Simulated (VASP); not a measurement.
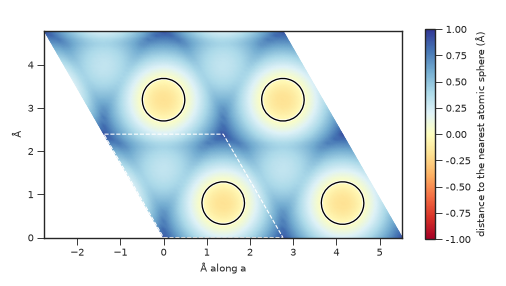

Map of the distance to the nearest atomic sphere in SiC3 in space group R3m, computed on the section z = 0.991 (parallel to a and b; the dashed line is one cell). The black line marks the spheres' surfaces; positive values are empty space; unlabelled circles belong to atoms above or below the section.

Hard-sphere model; covalent radii (Cordero): C 0.76 Å, Si 1.11 Å.

Source of the atomic positions: coordinates from a relaxation with VASP Kohn-Sham DFT of a periodic cell, LDA, VASP PAW LDA potentials, recommended (VASP); the starting structure was generated, so it need not be a known form of this composition.

```
C Si
1.0
     2.76311    0.00000    0.00000
    -1.38155    2.39292    0.00000
     0.00000    0.00000   13.78971
C Si
9 3
Cartesian
  1.3816 0.7976 6.4883
  0.0000 0.0000 8.4919
  1.3816 0.7976 7.9959
  0.0000 1.5953 11.0849
  1.3816 0.7976 13.0885
  0.0000 1.5953 12.5925
  0.0000 0.0000 1.8917
  0.0000 1.5953 3.8954
  0.0000 0.0000 3.3993
  0.0000 1.5953 5.7524
  0.0000 0.0000 10.3490
  1.3816 0.7976 1.1559
```

**Where is the largest hole in this section, and how large is it?**

At 0.000, 0.000, 0.991 (fractional), where the distance reaches 0.94 Å; it is enclosed by 3 C + 3 Si (then 4 C) in a trigonal prismatic arrangement. It is the largest hole of the crystal.

**How much of the crystal lies outside the spheres?**

About 63 % of the cell's volume, and 89 % of this section's area.

**What can pass through?**

The largest sphere that fits anywhere has a diameter of 1.87 Å; the largest that can travel through the crystal, about 1.3 Å.

Cost: the LDA cell relaxation behind this (4 atoms in its input) needed 18 s of wall time on one MPI rank of Intel Xeon Platinum 8259CL (Skylake/Cascade Lake). The command was `mpirun -np 1 vasp_std > vasp.out`. The host was shared with other jobs, which can slow a run.

Refining the calculation:

A setting needs another look in the VASP run above. ENCUT = 300 eV lies below the default cutoff (ENMAX) of the C potential. An incomplete basis shows most in the stress, where it acts as a false pressure (Pulay stress), and so also in a relaxed cell. The usual choice for stresses is about 1.3 times the largest ENMAX.

The run was repeated with this line in the INCAR, and nothing else changed:

```
ENCUT = 520
```

|  | first run | second run |
| --- | --- | --- |
| relaxed volume per atom (Å³) | 7.60 | 7.90 |
| relaxed length of the first cell vector (Å) | 2.763 | 2.804 |
| relaxed length of the third cell vector (Å) | 4.866 | 4.917 |
| gap on the k mesh (eV) | 1.32 | 1.44 |

With the change the relaxed volume per atom grows by 0.30 Å³ (3.9 %) and the gap rises by 0.12 eV. As far as this setting goes, the second run's values are the better ones. The other settings and the input cell are as before, and weren't tested.

Both runs used VASP 6.6.1, the later one in a build with local bug fixes that don't change this comparison. The second took 23 s on one core of an Intel Xeon 6975P-C, on a shared host.
